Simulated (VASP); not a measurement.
# Geometry relaxation of MgSe (part 3 of 4)

MgSe (slab, 8 atoms in the cell); Kohn-Sham DFT of a periodic cell, PBE, VASP PAW PBE potentials, recommended, no spin polarisation (VASP 6.6.1); cutoff 520 eV, 7×7×1 k-mesh, Gaussian smearing of 0.03 eV. 

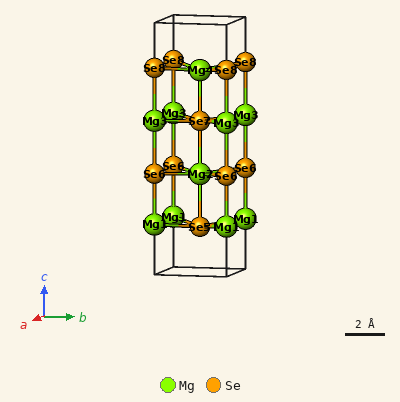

Figure 1. The geometry at step 4, counting from 0 (ball-and-stick view of the cell of the calculation, seen slightly off an axis; atoms are numbered from 1 in the order of the input).

## Parts of OUTCAR, continued
```
  energy  without entropy=      -29.4070134775  energy(sigma->0) =      -29.40701348

--------------------------------------- Ionic step        7  -------------------------------------------

 number of electron      32.0000002 magnetization

------------------------ aborting loop because EDIFF is reached ----------------------------------------

  FORCE on cell =-STRESS in cart. coord.  units (eV):
  Direction    XX          YY          ZZ          XY          YZ          ZX
  --------------------------------------------------------------------------------------
  -------------------------------------------------------------------------------------
  Total       -2.6088665     -2.6088665     -0.4548277      0.0000000      0.0000000      0.0000000
  in kB      -20.8136655    -20.8136655     -3.6286378      0.0000000      0.0000000      0.0000000
  external PRESSURE =     -15.0853229 kB  Pullay stress =       0.0000000 kB

 VOLUME and BASIS-vectors are now :
 -----------------------------------------------------------------------------
  energy-cutoff  :      520.00
  volume of cell :      200.82
      direct lattice vectors                 reciprocal lattice vectors
     3.892170330  0.000000000  0.000000000     0.256926063  0.000000000  0.000000000
     0.000000000  3.892170330  0.000000000     0.000000000  0.256926063  0.000000000
     0.000000000  0.000000000 13.256540000     0.000000000  0.000000000  0.075434465

 POSITION                                       TOTAL-FORCE (eV/Angst)
 -----------------------------------------------------------------------------------
      0.00000      0.00000      2.67149         0.000000     -0.000000     -0.009369
      1.94609      1.94609      5.11684         0.000000     -0.000000      0.000704
      0.00000      0.00000      8.13970         0.000000      0.000000     -0.000704
      1.94609      1.94609     10.58505         0.000000      0.000000      0.009369
      1.94609      1.94609      2.37347         0.000000     -0.000000      0.015553
      0.00000      0.00000      5.30911         0.000000      0.000000     -0.026235
      1.94609      1.94609      7.94743         0.000000     -0.000000      0.026235
      0.00000      0.00000     10.88307         0.000000      0.000000     -0.015553
 -----------------------------------------------------------------------------------
    total drift:                                0.000000      0.000000      0.000000

  FREE ENERGIE OF THE ION-ELECTRON SYSTEM (eV)
  ---------------------------------------------------
  free  energy   TOTEN  =       -29.4075813628 eV

  energy  without entropy=      -29.4075813628  energy(sigma->0) =      -29.40758136

--------------------------------------- Ionic step        8  -------------------------------------------

 number of electron      32.0000002 magnetization

 dipolmoment           0.000000      0.000000      0.000000 electrons x Angstroem

------------------------ aborting loop because EDIFF is reached ----------------------------------------

  FORCE on cell =-STRESS in cart. coord.  units (eV):
  Direction    XX          YY          ZZ          XY          YZ          ZX
  --------------------------------------------------------------------------------------
  -------------------------------------------------------------------------------------
  Total       -2.5993126     -2.5993126     -0.4388187      0.0000000      0.0000000      0.0000000
  in kB      -20.7374444    -20.7374444     -3.5009170      0.0000000      0.0000000      0.0000000
  external PRESSURE =     -14.9919353 kB  Pullay stress =       0.0000000 kB

 VOLUME and BASIS-vectors are now :
 -----------------------------------------------------------------------------
  energy-cutoff  :      520.00
  volume of cell :      200.82
      direct lattice vectors                 reciprocal lattice vectors
     3.892170330  0.000000000  0.000000000     0.256926063  0.000000000  0.000000000
     0.000000000  3.892170330  0.000000000     0.000000000  0.256926063  0.000000000
     0.000000000  0.000000000 13.256540000     0.000000000  0.000000000  0.075434465

 POSITION                                       TOTAL-FORCE (eV/Angst)
 -----------------------------------------------------------------------------------
      0.00000      0.00000      2.66904        -0.000000      0.000000     -0.006534
      1.94609      1.94609      5.11881        -0.000000      0.000000     -0.001129
      0.00000      0.00000      8.13773        -0.000000     -0.000000      0.001129
      1.94609      1.94609     10.58750        -0.000000     -0.000000      0.006534
      1.94609      1.94609      2.37539        -0.000000      0.000000      0.008352
      0.00000      0.00000      5.30625         0.000000     -0.000000     -0.011998
      1.94609      1.94609      7.95029         0.000000      0.000000      0.011998
      0.00000      0.00000     10.88115        -0.000000     -0.000000     -0.008352
 -----------------------------------------------------------------------------------
    total drift:                                0.000000      0.000000      0.000000

  FREE ENERGIE OF THE ION-ELECTRON SYSTEM (eV)
  ---------------------------------------------------
  free  energy   TOTEN  =       -29.4077778381 eV

  energy  without entropy=      -29.4077778381  energy(sigma->0) =      -29.40777784

--------------------------------------- Ionic step        9  -------------------------------------------

 number of electron      32.0000001 magnetization

 dipolmoment           0.000000      0.000000     -0.000000 electrons x Angstroem

 Free energy of the ion-electron system (eV)
  ---------------------------------------------------
  ext. energy  EPLUGINS =         0.00000000
  ---------------------------------------------------
  free energy    TOTEN  =       -29.40783659 eV

  energy without entropy =      -29.40783659  energy(sigma->0) =      -29.40783659

 E-fermi :   1.6502     XC(G=0):  -8.3374

 val. band max:        1.4695630502   @ k =   0.1429   0.0000   0.0000
 cond. band min:       3.5593391786   @ k =   0.0000   0.0000   0.0000
 fundamental gap:      2.0897761284
 Fermi energy:         1.6501926490

 k-point     1 :       0.0000    0.0000    0.0000
  band No.  band energies     occupation
      1     -11.0077      2.00000
      2     -10.5397      2.00000
      3     -10.1372      2.00000
      4      -9.8866      2.00000
      5      -2.1875      2.00000
      6      -1.2006      2.00000
      7      -0.1197      2.00000
      8       0.0880      2.00000
      9       0.0880      2.00000
     10       0.5830      2.00000
     11       0.5830      2.00000
     12       1.0506      2.00000
     13       1.0506      2.00000
     14       1.1625      2.00000
     15       1.4576      2.00000
     16       1.4576      2.00000
     17       3.5593      0.00000
     18       3.7084      0.00000
     19       4.9020      0.00000
     20       5.0642      0.00000
     21       5.8792      0.00000

 k-point     2 :       0.1429    0.0000    0.0000
  band No.  band energies     occupation
      1     -10.9052      2.00000
      2     -10.4572      2.00000
      3     -10.0749      2.00000
      4      -9.8583      2.00000
      5      -2.1147      2.00000
      6      -1.4781      2.00000
      7      -0.6986      2.00000
      8      -0.4893      2.00000
      9       0.1956      2.00000
     10       0.2866      2.00000
     11       0.3464      2.00000
     12       0.6692      2.00000
     13       0.8684      2.00000
     14       1.1093      2.00000
     15       1.3528      2.00000
     16       1.4696      2.00000
     17       4.2868      0.00000
     18       4.3969      0.00000
     19       5.2969      0.00000
     20       5.4785      0.00000
     21       6.6381      0.00000

 k-point     3 :       0.2857    0.0000    0.0000
  band No.  band energies     occupation
      1     -10.6307      2.00000
      2     -10.2558      2.00000
      3      -9.9337      2.00000
      4      -9.8187      2.00000
      5      -2.2912      2.00000
      6      -2.2483      2.00000
      7      -1.5527      2.00000
      8      -1.3426      2.00000
      9      -0.8195      2.00000
     10       0.2816      2.00000
     11       0.4910      2.00000
     12       0.8886      2.00000
     13       0.9564      2.00000
     14       0.9729      2.00000
     15       1.2383      2.00000
     16       1.4541      2.00000
     17       5.1067      0.00000
     18       5.2432      0.00000
     19       5.7574      0.00000
     20       5.9096      0.00000
     21       6.6534      0.00000

 k-point     4 :       0.4286    0.0000    0.0000
  band No.  band energies     occupation
      1     -10.2941      2.00000
      2     -10.1126      2.00000
      3      -9.8332      2.00000
      4      -9.8300      2.00000
      5      -2.8029      2.00000
      6      -2.8015      2.00000
      7      -2.2055      2.00000
      8      -2.0400      2.00000
      9      -0.5416      2.00000
     10       0.2297      2.00000
     11       0.6629      2.00000
     12       0.8774      2.00000
     13       0.9669      2.00000
     14       1.0888      2.00000
     15       1.3139      2.00000
     16       1.3328      2.00000
     17       5.2302      0.00000
     18       5.6340      0.00000
     19       6.0144      0.00000
     20       6.6197      0.00000
     21       6.6847      0.00000

 k-point     5 :       0.1429    0.1429    0.0000
  band No.  band energies     occupation
      1     -10.8063      2.00000
      2     -10.3780      2.00000
      3     -10.0141      2.00000
      4      -9.8280      2.00000
      5      -2.0394      2.00000
      6      -1.5650      2.00000
      7      -0.7955      2.00000
      8      -0.5729      2.00000
      9      -0.3942      2.00000
     10      -0.0466      2.00000
     11       0.1331      2.00000
     12       0.4946      2.00000
     13       0.5014      2.00000
     14       0.9925      2.00000
     15       1.0968      2.00000
     16       1.3763      2.00000
     17       5.0355      0.00000
     18       5.0414      0.00000
     19       5.9170      0.00000
     20       6.1722      0.00000
     21       6.8397      0.00000

 [... the levels of 4 k-points are left out ...]

 k-point    10 :       0.4286    0.4286    0.0000
  band No.  band energies     occupation
      1      -9.8866      2.00000
      2      -9.8388      2.00000
      3      -9.5222      2.00000
      4      -9.5213      2.00000
      5      -2.1979      2.00000
      6      -2.1936      2.00000
      7      -1.8198      2.00000
      8      -1.6201      2.00000
      9      -1.3606      2.00000
     10      -0.9706      2.00000
     11      -0.6504      2.00000
     12      -0.3159      2.00000
     13      -0.2790      2.00000
     14      -0.2662      2.00000
     15       0.4195      2.00000
     16       0.5888      2.00000
     17       3.6105      0.00000
     18       3.7438      0.00000
     19       4.9551      0.00000
     20       5.0332      0.00000
     21       6.0781      0.00000

------------------------ aborting loop because EDIFF is reached ----------------------------------------

 vacuum level on the upper side and lower side of the slab       (xc-potential included)        -2.824        -2.824

  FORCE on cell =-STRESS in cart. coord.  units (eV):
  Direction    XX          YY          ZZ          XY          YZ          ZX
  --------------------------------------------------------------------------------------
  -------------------------------------------------------------------------------------
  Total       -2.5912421     -2.5912421     -0.4282074      0.0000000      0.0000000      0.0000000
  in kB      -20.6730573    -20.6730573     -3.4162598      0.0000000      0.0000000      0.0000000
  external PRESSURE =     -14.9207915 kB  Pullay stress =       0.0000000 kB

 VOLUME and BASIS-vectors are now :
 -----------------------------------------------------------------------------
  energy-cutoff  :      520.00
  volume of cell :      200.82
      direct lattice vectors                 reciprocal lattice vectors
     3.892170330  0.000000000  0.000000000     0.256926063  0.000000000  0.000000000
     0.000000000  3.892170330  0.000000000     0.000000000  0.256926063  0.000000000
     0.000000000  0.000000000 13.256540000     0.000000000  0.000000000  0.075434465

 POSITION                                       TOTAL-FORCE (eV/Angst)
 -----------------------------------------------------------------------------------
      0.00000      3.89217      2.66662         0.000000      0.000000     -0.003813
      1.94609      1.94609      5.12076         0.000000     -0.000000     -0.002856
      0.00000      0.00000      8.13578         0.000000      0.000000      0.002856
      1.94609      1.94609     10.58992         0.000000      0.000000      0.003813
      1.94609      1.94609      2.37728         0.000000     -0.000000      0.000427
      0.00000      0.00000      5.30343         0.000000     -0.000000      0.002667
      1.94609      1.94609      7.95311        -0.000000     -0.000000     -0.002667
      0.00000      0.00000     10.87926         0.000000      0.000000     -0.000427
 -----------------------------------------------------------------------------------
    total drift:                                0.000000      0.000000      0.000000

  FREE ENERGIE OF THE ION-ELECTRON SYSTEM (eV)
  ---------------------------------------------------
  free  energy   TOTEN  =       -29.4078365890 eV

  energy  without entropy=      -29.4078365890  energy(sigma->0) =      -29.40783659

 reached required accuracy - stopping structural energy minimisation

 vacuum level on the upper side and lower side of the slab         3.949         3.949
```

## CONTCAR
```
MgSe
   1.00000000000000
     3.8921703299999999    0.0000000000000000    0.0000000000000000
     0.0000000000000000    3.8921703299999999    0.0000000000000000
     0.0000000000000000    0.0000000000000000   13.2565399999999993
  Mg              Se
     4     4
Direct
     0.0000000000000000    1.0000000000000000    0.2011547073252952
     0.5000000000000000    0.5000000000000000    0.3862816677970425
     0.0000000000000000    0.0000000000000000    0.6137183322029575
     0.5000000000000000    0.5000000000000000    0.7988452926747048
     0.5000000000000000    0.5000000000000000    0.1793289795987751
     0.0000000000000000    0.0000000000000000    0.4000617515368582
     0.5000000000000000    0.5000000000000000    0.5999382484631418
     0.0000000000000000    0.0000000000000000    0.8206710204012247

  0.00000000E+00  0.00000000E+00  0.00000000E+00
  0.00000000E+00  0.00000000E+00  0.00000000E+00
  0.00000000E+00  0.00000000E+00  0.00000000E+00
  0.00000000E+00  0.00000000E+00  0.00000000E+00
  0.00000000E+00  0.00000000E+00  0.00000000E+00
  0.00000000E+00  0.00000000E+00  0.00000000E+00
  0.00000000E+00  0.00000000E+00  0.00000000E+00
  0.00000000E+00  0.00000000E+00  0.00000000E+00
```

## Trajectory as extended XYZ (Å, eV, eV/Å), 9 frames, from step=0 to step=8
```
8
Lattice="3.8922 0.0000 0.0000 0.0000 3.8922 0.0000 0.0000 0.0000 13.2565" Properties=species:S:1:pos:R:3:forces:R:3 step=0 energy=-29.24489
Mg    0.0000    0.0000    2.5000    0.0000   0.0000   0.5386
Mg    1.9461    1.9461    5.2522    0.0000   0.0000  -0.0774
Mg    0.0000    0.0000    8.0044    0.0000   0.0000   0.0774
Mg    1.9461    1.9461   10.7565    0.0000   0.0000  -0.5386
Se    1.9461    1.9461    2.5000    0.0000   0.0000  -0.4899
Se    0.0000    0.0000    5.2522    0.0000   0.0000  -0.0379
Se    1.9461    1.9461    8.0044    0.0000   0.0000   0.0379
Se    0.0000    0.0000   10.7565    0.0000   0.0000   0.4899
8
Lattice="3.8922 0.0000 0.0000 0.0000 3.8922 0.0000 0.0000 0.0000 13.2565" Properties=species:S:1:pos:R:3:forces:R:3 step=1 energy=-29.29093
Mg    3.8922    3.8922    2.5260    0.0000   0.0000   0.4245
Mg    1.9461    1.9461    5.2484    0.0000   0.0000  -0.1324
Mg    3.8922    0.0000    8.0081    0.0000   0.0000   0.1324
Mg    1.9461    1.9461   10.7306    0.0000   0.0000  -0.4245
Se    1.9461    1.9461    2.4764    0.0000   0.0000  -0.3644
Se    3.8922    3.8922    5.2504    0.0000   0.0000   0.0263
Se    1.9461    1.9461    8.0062    0.0000   0.0000  -0.0263
Se    3.8922    0.0000   10.7802    0.0000   0.0000   0.3644
8
Lattice="3.8922 0.0000 0.0000 0.0000 3.8922 0.0000 0.0000 0.0000 13.2565" Properties=species:S:1:pos:R:3:forces:R:3 step=2 energy=-29.35609
Mg    0.0000    0.0000    2.6039    0.0000   0.0000   0.0252
Mg    1.9461    1.9461    5.2372    0.0000   0.0000  -0.2790
Mg    0.0000    0.0000    8.0193    0.0000   0.0000   0.2790
Mg    1.9461    1.9461   10.6526    0.0000   0.0000  -0.0252
Se    1.9461    1.9461    2.4055    0.0000   0.0000  -0.0032
Se    0.0000    0.0000    5.2449    0.0000   0.0000   0.2712
Se    1.9461    1.9461    8.0117    0.0000   0.0000  -0.2712
Se    0.0000    0.0000   10.8511    0.0000   0.0000   0.0032
8
Lattice="3.8922 0.0000 0.0000 0.0000 3.8922 0.0000 0.0000 0.0000 13.2565" Properties=species:S:1:pos:R:3:forces:R:3 step=3 energy=-29.37713
Mg    3.8922    3.8922    2.6156    0.0000   0.0000   0.0462
Mg    1.9461    1.9461    5.2143    0.0000   0.0000  -0.2347
Mg    3.8922    0.0000    8.0422    0.0000   0.0000   0.2347
Mg    1.9461    1.9461   10.6409    0.0000   0.0000  -0.0462
Se    1.9461    1.9461    2.3964    0.0000   0.0000   0.0158
Se    3.8922    3.8922    5.2651    0.0000   0.0000   0.1507
Se    1.9461    1.9461    7.9914    0.0000   0.0000  -0.1507
Se    3.8922    0.0000   10.8602    0.0000   0.0000  -0.0158
8
Lattice="3.8922 0.0000 0.0000 0.0000 3.8922 0.0000 0.0000 0.0000 13.2565" Properties=species:S:1:pos:R:3:forces:R:3 step=4 energy=-29.39952
Mg    0.0000    0.0000    2.6460    0.0000   0.0000   0.0946
Mg    1.9461    1.9461    5.1545    0.0000   0.0000  -0.1077
Mg    0.0000    0.0000    8.1021    0.0000   0.0000   0.1077
Mg    1.9461    1.9461   10.6105    0.0000   0.0000  -0.0946
Se    1.9461    1.9461    2.3727    0.0000   0.0000   0.0555
Se    0.0000    0.0000    5.3180    0.0000   0.0000  -0.1686
Se    1.9461    1.9461    7.9386    0.0000   0.0000   0.1686
Se    0.0000    0.0000   10.8838    0.0000   0.0000  -0.0555
8
Lattice="3.8922 0.0000 0.0000 0.0000 3.8922 0.0000 0.0000 0.0000 13.2565" Properties=species:S:1:pos:R:3:forces:R:3 step=5 energy=-29.40701
Mg    3.8922    0.0000    2.6648    0.0000   0.0000   0.0199
Mg    1.9461    1.9461    5.1268    0.0000   0.0000  -0.0279
Mg    3.8922    0.0000    8.1298    0.0000   0.0000   0.0279
Mg    1.9461    1.9461   10.5918    0.0000   0.0000  -0.0199
Se    1.9461    1.9461    2.3733    0.0000   0.0000   0.0277
Se    3.8922    0.0000    5.3114    0.0000   0.0000  -0.0639
Se    1.9461    1.9461    7.9451    0.0000   0.0000   0.0639
Se    3.8922    0.0000   10.8833    0.0000   0.0000  -0.0277
8
Lattice="3.8922 0.0000 0.0000 0.0000 3.8922 0.0000 0.0000 0.0000 13.2565" Properties=species:S:1:pos:R:3:forces:R:3 step=6 energy=-29.40758
Mg    0.0000    0.0000    2.6715    0.0000   0.0000  -0.0094
Mg    1.9461    1.9461    5.1168    0.0000   0.0000   0.0007
Mg    0.0000    0.0000    8.1397    0.0000   0.0000  -0.0007
Mg    1.9461    1.9461   10.5850    0.0000   0.0000   0.0094
Se    1.9461    1.9461    2.3735    0.0000   0.0000   0.0156
Se    0.0000    0.0000    5.3091    0.0000   0.0000  -0.0262
Se    1.9461    1.9461    7.9474    0.0000   0.0000   0.0262
Se    0.0000    0.0000   10.8831    0.0000   0.0000  -0.0156
8
Lattice="3.8922 0.0000 0.0000 0.0000 3.8922 0.0000 0.0000 0.0000 13.2565" Properties=species:S:1:pos:R:3:forces:R:3 step=7 energy=-29.40778
Mg    0.0000    0.0000    2.6690    0.0000   0.0000  -0.0065
Mg    1.9461    1.9461    5.1188    0.0000   0.0000  -0.0011
Mg    0.0000    0.0000    8.1377    0.0000   0.0000   0.0011
Mg    1.9461    1.9461   10.5875    0.0000   0.0000   0.0065
Se    1.9461    1.9461    2.3754    0.0000   0.0000   0.0084
Se    0.0000    0.0000    5.3063    0.0000   0.0000  -0.0120
Se    1.9461    1.9461    7.9503    0.0000   0.0000   0.0120
Se    0.0000    0.0000   10.8811    0.0000   0.0000  -0.0084
8
Lattice="3.8922 0.0000 0.0000 0.0000 3.8922 0.0000 0.0000 0.0000 13.2565" Properties=species:S:1:pos:R:3:forces:R:3 step=8 energy=-29.40784
Mg    0.0000    3.8922    2.6666    0.0000   0.0000  -0.0038
Mg    1.9461    1.9461    5.1208    0.0000   0.0000  -0.0029
Mg    0.0000    0.0000    8.1358    0.0000   0.0000   0.0029
Mg    1.9461    1.9461   10.5899    0.0000   0.0000   0.0038
Se    1.9461    1.9461    2.3773    0.0000   0.0000   0.0004
Se    0.0000    0.0000    5.3034    0.0000   0.0000   0.0027
Se    1.9461    1.9461    7.9531    0.0000   0.0000  -0.0027
Se    0.0000    0.0000   10.8793    0.0000   0.0000  -0.0004
```

This output came from the following input.

## INCAR
```
ALGO = Normal
DIPOL = 0.5 0.5 0.500
EDIFF = 1E-6
EDIFFG = -0.01
ENCUT = 520
GGA = PE
IBRION = 2
IDIPOL = 3
ISIF = 2
ISMEAR = 0
KPAR = 2
LASPH = True
LCHARG = False
LDIPOL = True
LREAL = False
LWAVE = False
NELM = 120
NSW = 90
PREC = Accurate
SIGMA = 0.03
```

(Continued in part 4 of 4.)

Cost: the PBE relaxation behind this (8 atoms in its input) took 4.4 min (wall time) on 2 MPI ranks of Intel Xeon Platinum 8259CL (Skylake/Cascade Lake). The command was `mpirun -np 2 vasp_std > vasp.out`. The host was shared with other jobs.

Checking the settings:

The output of the VASP run above holds a warning:

```
The minimum charge density times volume of the cell along the axis
of the dipole correction is larger 1E-1, which could mean that your
workfunction is not accurate as there is no field free region in
your cell. Please consider either increasing the size of your cell
along the dipole correction (vacuum dimension) or perhaps
increasing the precision of your calculation.
```

The vacuum is too thin. The density hasn't died away where the dipole correction puts its step in the potential, so the correction isn't reliable.

The run was repeated with 8 Å more vacuum around the slab, and nothing else changed.

The warning no longer appears.

|  | first run | second run |
| --- | --- | --- |
| gap on the k mesh (eV) | 2.09 | 2.18 |
| energy per atom, σ → 0 (eV) | -3.6760 | -3.6732 |

With the change the gap rises by 0.09 eV and the energy per atom rises by 0.0028 eV. As far as this setting goes, the second run's values are the better ones. The other settings are as before, and weren't tested.

Both runs used VASP 6.6.1, the later one in a build with local bug fixes that don't change this comparison. The second took 7.6 min on one core of an Intel Xeon 6975P-C, on a shared host.
